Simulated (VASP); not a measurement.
# A VASP study of PtSe2 (RPBE): structure first, properties next

Wanted: the relaxed cell of PtSe2 and its properties. The steps: rough relaxation of the start cell, full relaxation (RPBE), second relaxation, single point with fields (RPBE), bands along the symmetry lines (RPBE), total and projected DOS (RPBE), dielectric tensor and Born charges (RPBE), field gradients at the nuclei (RPBE) and bands along the symmetry lines (RPBE + SOC). The start cell is built, not measured: it takes the structure of COD entry 1537200, PtS2 (space group 164 there), with some of its atoms replaced by other elements, volume scaled by an estimate.

Program: VASP 6.6.1. Level of theory: RPBE; plane waves and PAW (Pt, Se), in the first sound run; inputs show where later runs differ. Results are calculated unless marked as measured.

**What experiment says.**

“Metal-to-insulator transition in Pt-doped TiSe2 driven by emergent network of narrow transport channels” (2019, arxiv:1912.08246) quotes from earlier work for PtSe2, 1T (literature value): lattice constant a (a of the 1T cell) 3.7278 Å [literature experimental value used as calculation input; measurement temperature not …].

Report form: the programs' logs are mostly left out.

### 1. Starting point

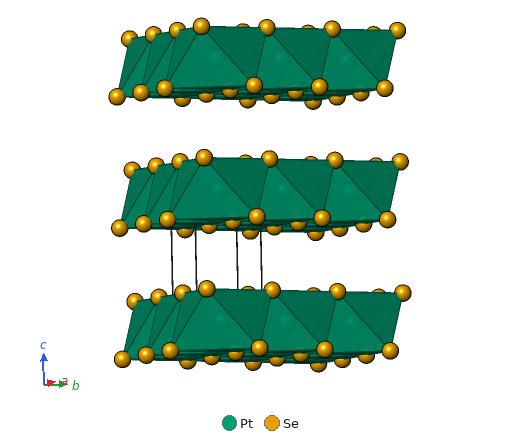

The starting structure, seen slightly off an axis (platinum teal, selenium orange). 2×2×2 cells are drawn. Some periodic images of atoms are drawn too.

As a file:

```
Pt Se
1.0
     3.62513    0.00000    0.00000
    -1.81257    3.13946    0.00000
     0.00000    0.00000    5.15532
Pt Se
1 2
Direct
  0.00000 0.00000 0.00000
  0.33333 0.66667 0.22700
  0.66667 0.33333 0.77300
```

### 2. Rough relaxation of the start cell

The start is only an estimate, so a cheap relaxation brings it near a minimum before any careful run. RPBE by itself binds more weakly than PBE and expands cells.

File INCAR:

```
SYSTEM = PtSe2
PREC = Normal
ENCUT = 400
EDIFF = 1E-05
NELM = 60
ISMEAR = 0
SIGMA = 0.05
LREAL = .FALSE.
ALGO = Fast
GGA = RP
NBANDS = 17
LORBIT = 11
LWAVE = .FALSE.
LCHARG = .FALSE.
IBRION = 2
NSW = 40
ISIF = 3
EDIFFG = -0.04
```

File POSCAR:

```
PtSe2
1.0
    3.6251340000      0.0000000000      0.0000000000
   -1.8125670000      3.1394580000      0.0000000000
    0.0000000000      0.0000000000      5.1553190000
Pt Se
1 2
Direct
    0.0000000000      0.0000000000      0.0000000000
    0.3333333300      0.6666666700      0.2270000000
    0.6666666700      0.3333333300      0.7730000000
```

File KPOINTS:

```
Automatic mesh
0
Gamma
5 5 3
0 0 0
```

PAW data sets: Pt and Se (PBE family, release 64).

Started as:

```console
$ mpirun -np 1 vasp_std
```

Wall time 66 s (1 MPI rank of Intel Xeon 6975P-C (Granite Rapids), shared host); peak memory 0.13 GiB.

The gap is read at the computed k points alone, so it is an upper bound if they miss the band edges. The bonds form layers, held to each other by dispersion, which RPBE lacks, so the spacing between them is unreliable. This relaxation is a rough one on cheap settings, only to bring the start near its minimum. The PAW data sets were made with PBE, which is usual practice but a small mismatch for other functionals. After so large a change of volume the plane waves of the start cell no longer fit, so the final stress carries a basis-set error. The run keeps the 12 symmetry operations of its start, so it cannot find a distortion of lower symmetry.

Relaxation path (22 of 28):

```
step  energy less that of the first step (eV)  largest force (eV/Å)  pressure (GPa)  volume (Å³)
   1                                   0.0000                2.9342           27.86        58.67
   2                                   1.0433                2.1208          -14.73        92.49
   4                                  -0.8548                0.1335           -0.46        68.47
   5                                  -0.8556                0.0546            0.24        68.07
   6                                  -0.8608                0.0914            0.24        68.34
   7                                  -0.8707                0.2007            0.20        69.12
   9                                  -0.8730                0.2691            0.20        69.64
  10                                  -0.8781                0.2414            0.29        70.08
  11                                  -0.8915                0.1490            0.57        71.40
  13                                  -0.9012                0.5991            3.56        79.20
  14                                  -0.9114                0.3749            2.62        76.83
  15                                  -0.9130                0.3625            2.58        77.08
  16                                  -0.9175                0.3417            2.32        77.81
  18                                  -0.9353                0.2389            1.04        82.28
  19                                  -0.9334                0.1641           -0.26        88.36
  20                                  -0.9376                0.2189            0.44        85.29
  22                                  -0.9362                0.1858            0.08        87.00
  23                                  -0.9372                0.2036            0.23        86.16
  24                                  -0.9374                0.2081            0.28        85.91
  25                                  -0.9385                0.1820            0.22        85.78
  27                                  -0.9428                0.0365           -0.42        84.65
  28                                  -0.9434                0.0194           -0.11        84.09
```

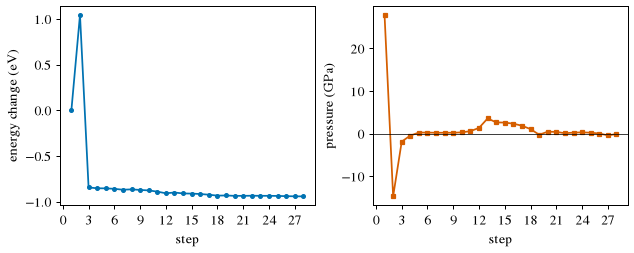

Energy and pressure along the relaxation.

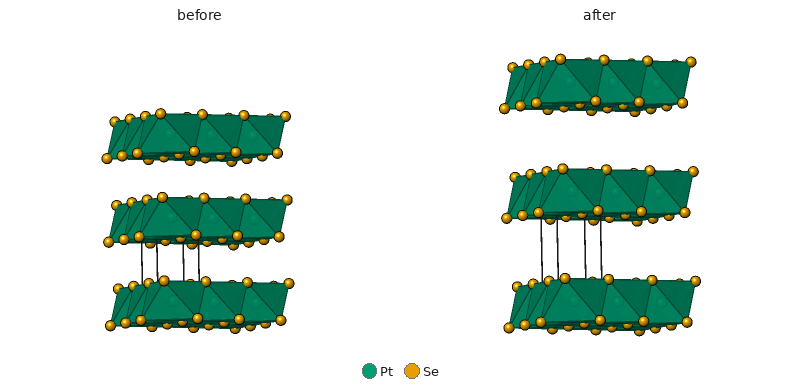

The structure before and after the relaxation, drawn at the same scale.

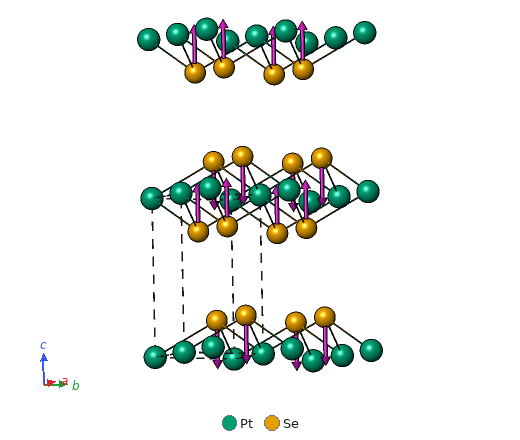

Displacements in the relaxation, exaggerated, measured against the changing cell; the longest in the cell stands for 0.23 Å. Bonds to atoms that aren't drawn are left out. 2×2×2 cells are drawn. Some periodic images of atoms are drawn too.

```
     cell as run  before  after   change
           a (Å)   3.625  3.789   +4.5 %
           b (Å)   3.625  3.789   +4.5 %
           c (Å)   5.155  6.762  +31.2 %
volume (Å³/atom)   19.56  28.03  +43.3 %
```

The atoms that moved most (Å, as changes of fractional coordinates times the final cell):

```
atom     dx     dy      dz  length
 Se2  0.000  0.000  -0.234   0.234
 Se3  0.000  0.000   0.234   0.234
```

The relaxed structure:

```xyz
3
Lattice="3.7893 0.0000 0.0000 -1.8947 3.2816 0.0000 0.0000 0.0000 6.7623" Properties=species:S:1:pos:R:3 pbc="T T T"
Pt    0.0000    0.0000    0.0000
Se    0.0000    2.1878    1.3015
Se    1.8947    1.0939    5.4607
```

A gap read on the k-mesh alone can miss the band edges.

This step gave:

* electrons: 22
* bands: 17
* irreducible k-points: 12
* symmetry operations: 12
* free energy (TOTEN): -13.03 eV
* Fermi energy: 2.823 eV
* pressure: -0.1130 GPa
* metallic: no
* valence top at k: 0.2, 0, 0
* conduction bottom at k: 0, 0.2, 0.3333
* least direct gap at k: 0, 0.2, 0.3333
* SCF cycles over all ionic steps: 220
* gap on the k-mesh: 1.175 eV
* least direct gap on the k-mesh: 1.320 eV

It ends with a largest force of 0.019 eV/Å and a pressure of -0.11 GPa.

### 3. Full relaxation (RPBE)

Properties are meant for the cell that this level of theory prefers, so cell and atoms are relaxed first (ISIF = 3) until forces and stress are small; EDIFFG sets the threshold.

File INCAR:

```
SYSTEM = PtSe2
PREC = Accurate
ENCUT = 400
EDIFF = 1E-06
NELM = 100
ISMEAR = 0
SIGMA = 0.05
LREAL = .FALSE.
ALGO = Normal
GGA = RP
NBANDS = 17
LORBIT = 11
LWAVE = .FALSE.
LCHARG = .FALSE.
IBRION = 2
NSW = 60
ISIF = 3
EDIFFG = -0.01
```

File POSCAR:

```
PtSe2
1.0
    3.7893089286      0.0000000000      0.0000000000
   -1.8946544643      3.2816376412      0.0000000000
    0.0000000000      0.0000000000      6.7622561419
Pt Se
1 2
Direct
    0.0000000000      0.0000000000      0.0000000000
    0.3333333300      0.6666666700      0.1924690633
    0.6666666700      0.3333333300      0.8075309367
```

File KPOINTS:

```
Automatic mesh
0
Gamma
6 6 3
0 0 0
```

Started as:

```console
$ mpirun -np 1 vasp_std
```

Run time: 3 min. Hardware: 1 MPI rank; peak memory 0.2 GiB.

The steps of the relaxation:

```
step  energy less that of the first step (eV)  largest force (eV/Å)  pressure (GPa)  volume (Å³)
   1                                   0.0000                0.0253           -0.03        84.09
   2                                  -0.0007                0.0124            0.17        84.02
   3                                  -0.0010                0.0023            0.36        83.97
   4                                  -0.0013                0.0199            0.27        84.11
   5                                  -0.0019                0.0757            0.05        84.53
   6                                  -0.0020                0.0976           -0.04        84.70
   7                                  -0.0024                0.0946           -0.01        84.84
   8                                  -0.0034                0.0845            0.06        85.23
   9                                  -0.0050                0.0628            0.21        86.03
  10                                  -0.0062                0.0122            0.56        87.60
  11                                  -0.0064                0.0173            0.51        87.77
  12                                  -0.0072                0.0340            0.38        88.29
  13                                  -0.0082                0.0646            0.14        89.33
  14                                  -0.0085                0.1212           -0.31        91.43
  15                                  -0.0087                0.0980           -0.14        90.62
  16                                  -0.0090                0.0839           -0.10        90.80
  17                                  -0.0098                0.0401           -0.01        91.36
  18                                  -0.0099                0.0514            0.19        92.47
  19                                  -0.0101                0.0087            0.10        91.94
  20                                  -0.0101                0.0063            0.09        91.91
  21                                  -0.0101                0.0035            0.00        92.08
```

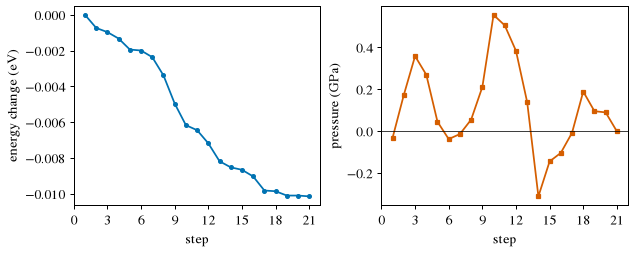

Energy and pressure along the relaxation.

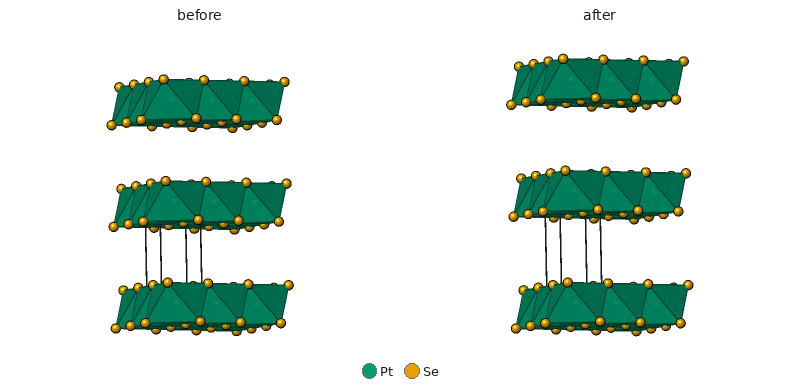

Before and after, at one scale.

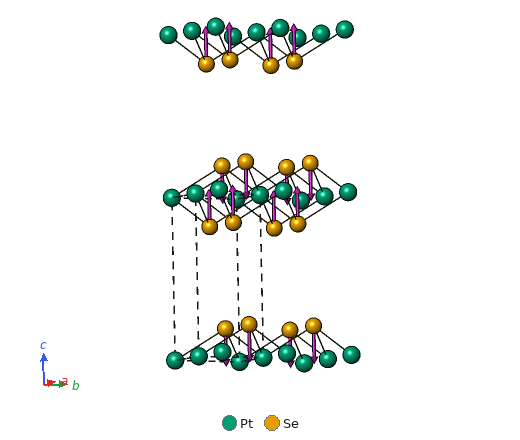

Displacements in the relaxation, exaggerated, measured against the changing cell; the longest in the cell stands for 0.13 Å. Bonds to atoms that aren't drawn are left out. 2×2×2 cells are drawn. Some periodic images of atoms are drawn too.

```
conventional cell, symmetrised  before  after   change
                         a (Å)   3.789  3.779   -0.3 %
                         b (Å)   3.789  3.779   -0.3 %
                         c (Å)   6.762  7.445  +10.1 %
              volume (Å³/atom)   28.03  30.69   +9.5 %
```

The atoms that moved most (Å, as changes of fractional coordinates times the final cell):

```
atom     dx     dy      dz  length
 Se3  0.000  0.000   0.126   0.126
 Se2  0.000  0.000  -0.126   0.126
```

The relaxed structure:

```cif
data_structure
_symmetry_space_group_name_H-M 'P 1'
_symmetry_Int_Tables_number 1
_cell_length_a 3.7791
_cell_length_b 3.7791
_cell_length_c 7.4447
_cell_angle_alpha 90.000
_cell_angle_beta 90.000
_cell_angle_gamma 120.000
_cell_volume 92.08
loop_
_atom_site_label
_atom_site_type_symbol
_atom_site_fract_x
_atom_site_fract_y
_atom_site_fract_z
_atom_site_occupancy
Pt1 Pt 0.00000 0.00000 0.00000 1
Se2 Se 0.33333 0.66667 0.17558 1
Se3 Se 0.66667 0.33333 0.82442 1
```

Numbers from this step:

```
irreducible k-points            : 17
free energy (TOTEN)             : -13.09 eV
Fermi energy                    : 2.029 eV
pressure                        : -4.26e-4 GPa
valence top at k                : 0.1667, 0.1667, 0
conduction bottom at k          : 0, 0.1667, 0.3333
least direct gap at k           : 0.1667, 0, 0
SCF cycles over all ionic steps : 151
gap on the k-mesh               : 1.552 eV
least direct gap on the k-mesh  : 1.624 eV
```

It ends with a largest force of 0.003 eV/Å and a pressure of 0.00 GPa.

### 4. Second relaxation

A relaxation keeps the plane waves of the cell it began with, so it is repeated from the new cell, on a basis made for it.

INCAR is that of step 3.

File POSCAR:

```
PtSe2
1.0
    3.7790759213      0.0000000000      0.0000000000
   -1.8895379607      3.2727755983      0.0000000000
    0.0000000000      0.0000000000      7.4447381518
Pt Se
1 2
Direct
    0.0000000000      0.0000000000      0.0000000000
    0.3333333300      0.6666666700      0.1755799953
    0.6666666700      0.3333333300      0.8244200047
```

KPOINTS is that of step 3.

Started as:

```console
$ mpirun -np 1 vasp_std
```

Run time: 80 s. Hardware: 1 MPI rank; peak memory 0.2 GiB.

Step by step:

```
step  energy less that of the first step (eV)  largest force (eV/Å)  pressure (GPa)  volume (Å³)
   1                                   0.0000                0.0037            0.05        92.08
   2                                   0.0000                0.0191           -0.05        92.21
   3                                   0.0000                0.0114            0.00        92.14
   4                                   0.0000                0.0124            0.00        92.15
   5                                   0.0000                0.0159           -0.03        92.18
   6                                   0.0000                0.0136           -0.02        92.16
   7                                   0.0000                0.0130           -0.01        92.16
   8                                   0.0000                0.0127           -0.01        92.21
   9                                  -0.0001                0.0117           -0.01        92.35
  10                                  -0.0002                0.0093           -0.02        92.62
```

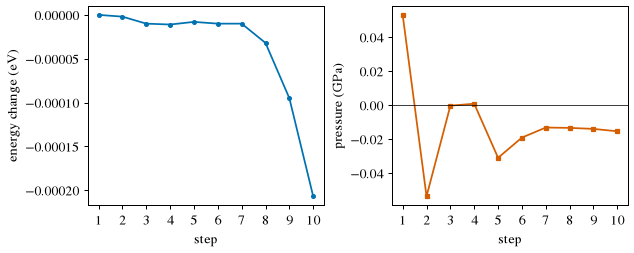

Energy and pressure along the relaxation.

```
conventional cell, symmetrised  before  after  change
                         a (Å)   3.779  3.781  +0.0 %
                         b (Å)   3.779  3.781  +0.0 %
                         c (Å)   7.445  7.483  +0.5 %
              volume (Å³/atom)   30.69  30.87  +0.6 %
```

Final coordinates:

```cif
data_structure
_symmetry_space_group_name_H-M 'P 1'
_symmetry_Int_Tables_number 1
_cell_length_a 3.7805
_cell_length_b 3.7805
_cell_length_c 7.4832
_cell_angle_alpha 90.000
_cell_angle_beta 90.000
_cell_angle_gamma 120.000
_cell_volume 92.62
loop_
_atom_site_label
_atom_site_type_symbol
_atom_site_fract_x
_atom_site_fract_y
_atom_site_fract_z
_atom_site_occupancy
Pt1 Pt 0.00000 0.00000 0.00000 1
Se2 Se 0.33333 0.66667 0.17465 1
Se3 Se 0.66667 0.33333 0.82535 1
```

Numbers from this step:

```
Fermi energy                    : 1.981 eV
pressure                        : -0.01538 GPa
SCF cycles over all ionic steps : 57
gap on the k-mesh               : 1.553 eV
least direct gap on the k-mesh  : 1.626 eV
```

It ends with a largest force of 0.009 eV/Å and a pressure of -0.02 GPa.

### 5. Single point with fields (RPBE)

The relaxed cell gets a fresh self-consistent run, on a basis set for its own volume, to fix the density and to check the remaining stress.

Changes to INCAR since step 4:

```diff
@@ -13,6 +13,5 @@
 LWAVE = .FALSE.
-LCHARG = .FALSE.
-IBRION = 2
-NSW = 60
-ISIF = 3
-EDIFFG = -0.01
+LCHARG = .TRUE.
+ISIF = 2
+LELF = .TRUE.
+LVHAR = .TRUE.
```

File POSCAR:

```
PtSe2
1.0
    3.7805399774      0.0000000000      0.0000000000
   -1.8902699887      3.2740435079      0.0000000000
    0.0000000000      0.0000000000      7.4831986640
Pt Se
1 2
Direct
    0.0000000000      0.0000000000      0.0000000000
    0.3333333300      0.6666666700      0.1746544517
    0.6666666700      0.3333333300      0.8253455483
```

KPOINTS is that of step 4.

Started as:

```console
$ mpirun -np 1 vasp_std
```

Wall time 19 s (1 MPI rank); peak memory 0.19 GiB.

This step gave:

```yaml
scf_cycles: 13
pressure: -0.008435 GPa
```

Valence electrons inside each PAW sphere by angular momentum. Sphere charges, by row:

```
atom  s (e)  p (e)  d (e)  tot (e)
 Pt1  0.661  0.661  7.972    9.294
 Se2  1.476  2.238  0.052    3.766
 Se3  1.476  2.238  0.052    3.766
```

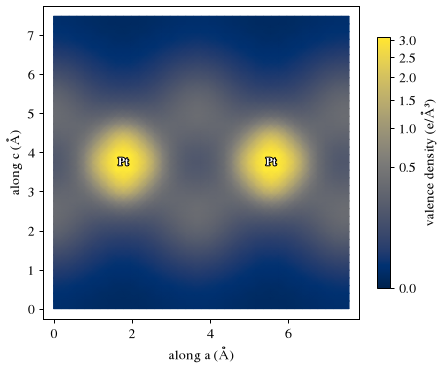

Valence density in the ac plane at fractional y = 0.000, with atoms of Pt within 0.2 Å of it. It is the smooth field of the valence electrons, not physical close to the nuclei. The map starts off the cell's origin, so that atoms lie inside it. The colour scale is stretched toward low values.

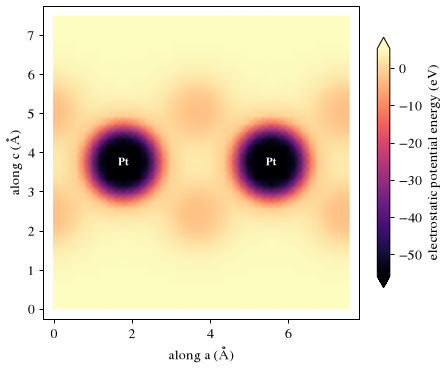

Electrostatic potential energy in the ac plane at fractional y = 0.000, with atoms of Pt within 0.2 Å of it. With pseudopotentials it is smooth inside the atoms' cores, unlike the true potential. The map starts off the cell's origin, so that atoms lie inside it.

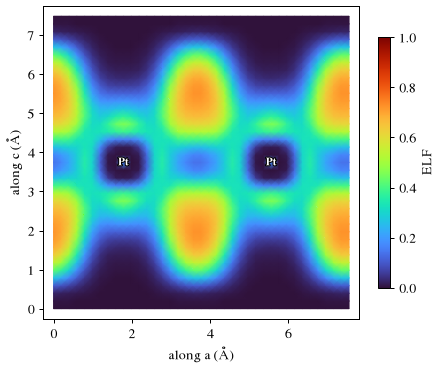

ELF in the ac plane at fractional y = 0.000, with atoms of Pt within 0.2 Å of it. It is the smooth field of the valence electrons, not physical close to the nuclei. The map starts off the cell's origin, so that atoms lie inside it.

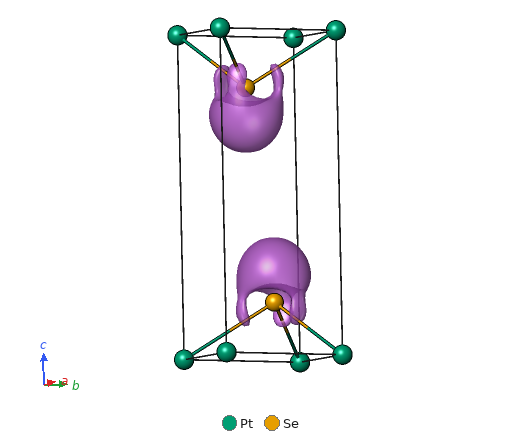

Surface of ELF = 0.85. Bonds to atoms that aren't drawn are left out.

In this run the pressure is -0.01 GPa, small enough to go on.

### 6. Bands along the symmetry lines (RPBE)

Levels along the symmetry lines show where the bands peak and cross; KPOINTS_OPT computes them in the converged potential.

File INCAR:

```
SYSTEM = PtSe2
PREC = Accurate
ENCUT = 400
EDIFF = 1E-06
NELM = 100
ISMEAR = 0
SIGMA = 0.05
LREAL = .FALSE.
ALGO = Normal
GGA = RP
NBANDS = 24
LORBIT = 11
LWAVE = .FALSE.
LCHARG = .FALSE.
```

POSCAR is that of step 5.

KPOINTS is that of step 5.

File KPOINTS_OPT:

```
Line mode
16
Line-mode
Reciprocal
  0.00000000   0.00000000   0.00000000 GAMMA
  0.50000000   0.00000000   0.00000000 M

  0.50000000   0.00000000   0.00000000 M
  0.33333333   0.33333333   0.00000000 K

  0.33333333   0.33333333   0.00000000 K
  0.00000000   0.00000000   0.00000000 GAMMA

  0.00000000   0.00000000   0.00000000 GAMMA
  0.00000000   0.00000000   0.50000000 A

  0.00000000   0.00000000   0.50000000 A
  0.50000000   0.00000000   0.50000000 L

  0.50000000   0.00000000   0.50000000 L
  0.33333333   0.33333333   0.50000000 H

  0.33333333   0.33333333   0.50000000 H
  0.00000000   0.00000000   0.50000000 A

  0.50000000   0.00000000   0.50000000 L
  0.50000000   0.00000000   0.00000000 M

  0.33333333   0.33333333   0.00000000 K
  0.33333333   0.33333333   0.50000000 H
```

Started as:

```console
$ mpirun -np 1 vasp_std
```

It took 2.2 min on 1 MPI rank; peak memory 0.2 GiB.

Spin-orbit coupling is off here; with elements this heavy it splits and shifts levels by tenths of an eV or more.

Numbers from this step:

```yaml
bands: 24
fermi_energy: 1.967 eV
pressure: -0.006082 GPa
least_gap_on_mesh_and_path: 1.220 eV
least_direct_gap_on_mesh_and_path: 1.442 eV
valence_top_at_k: 0.1333, 0.1333, 0
conduction_bottom_at_k: 0.2333, 0, 0.5
least_direct_gap_at_k: 0.2, 0, 0
```

Electronic bands along the path, in eV, zero at the valence-band top; v1 is the highest filled band, c1 the lowest empty one:

```
    point     v4     v3     v2     v1    c1    c2    c3    c4
        Γ  -1.31  -0.39  -0.14  -0.14  2.74  2.74  4.23  5.48
        M  -2.29  -1.97  -1.90  -1.45  2.16  2.54  4.72  6.25
        K  -2.50  -2.16  -1.02  -1.02  1.62  1.62  5.78  8.52
        Γ  -1.31  -0.39  -0.14  -0.14  2.74  2.74  4.23  5.48
        A  -1.21  -0.79  -0.15  -0.15  2.75  2.75  5.41  5.52
        L  -2.30  -1.99  -1.89  -1.33  2.21  2.52  4.60  6.10
        H  -2.50  -2.19  -1.05  -1.05  1.75  1.75  6.15  7.65
        A  -1.21  -0.79  -0.15  -0.15  2.75  2.75  5.41  5.52
jump to L  -2.30  -1.99  -1.89  -1.33  2.21  2.52  4.60  6.10
        M  -2.29  -1.97  -1.90  -1.45  2.16  2.54  4.72  6.25
jump to K  -2.50  -2.16  -1.02  -1.02  1.62  1.62  5.78  8.52
        H  -2.50  -2.19  -1.05  -1.05  1.75  1.75  6.15  7.65
```

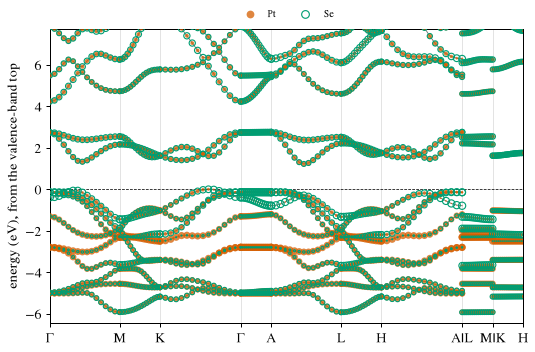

Electronic bands along the path; dots are coloured as in the legend, and their area grows with the weight.

The path lowers the gap by 0.33 eV against the mesh alone, so a band edge lies off the mesh.

### Rerun: LASPH was left off

The input of the cell relaxation in step 4 doesn't set LASPH, which is off by default. Inside the PAW spheres, exchange and correlation then miss part of what the density's non-spherical shape contributes. That usually matters most for d and f shells, such as those of Pt, and VASP doesn't warn of it.

The rerun turns LASPH on. Its thresholds are tighter too, and the first input is also run with tightened thresholds, to tell their effect from the setting's. Changes to INCAR:

```diff
-EDIFF = 1E-06
+EDIFF = 1E-08
-NELM = 100
+NELM = 300
-NSW = 60
+NSW = 200
-EDIFFG = -0.01
+EDIFFG = -0.0035
+KPAR = 2
+LASPH = .TRUE.
```

KPAR shares the k points among the ranks. The runs of the test:

| run | LASPH | volume (Å³/atom) | lattice constant c (Å) | wall time |
| --- | --- | --- | --- | --- |
| first run | off | 30.875 | 7.483 | 80 s |
| tighter thresholds | off | 31.511 | 7.641 | 1.8 min |
| rerun | on | 31.392 | 7.613 | 2.6 min |

The first run was on 1 MPI rank of Intel Xeon 6975P-C (Granite Rapids), shared host. The new runs used another build of VASP 6.6.1, on 2 MPI ranks of AMD EPYC (Zen 3) in a virtual machine, shared host.

Other runs of this study shared this setting, and were rerun too:

| run | quantity | first | rerun | wall time, on various hosts |
| --- | --- | --- | --- | --- |
| RPBE cell relaxation, 6×6×3 mesh, first cell vector 3.789 Å (step 3), with tighter thresholds too in the rerun | volume (Å³/atom) | 30.692 | 30.460 | 3 min (1 rank) → 2.9 min (2 ranks) |
|  | lattice constant c (Å) | 7.445 | 7.385 |  |

The volume goes from 30.875 to 31.392 Å³/atom (+1.7 %) and the lattice constant c goes from 7.483 to 7.613 Å (+1.7 %). The second row already has most of that change, so it comes mainly from how the first run was converged. These values supersede the first ones. Other numbers and conclusions above still rest on the first settings, and may be off too.

[end of part 1 of 2]

[Lines on the potential files, build, host, timing and source positions are cut from VASP's logs without a mark.]

[Logs are printed without paths, hosts, clocks, repeated set-up lines and the standing remarks that a program may print on its own settings, such as how far it seeks lower states.]

[Hosts, paths, dates, database ids (printed as entryN), source tags and the programs' standing remarks are cut or masked in the printed files.]

[In band tables of VASP the shares of atoms and orbitals are scaled to a sum of 1 inside the atoms' spheres.]
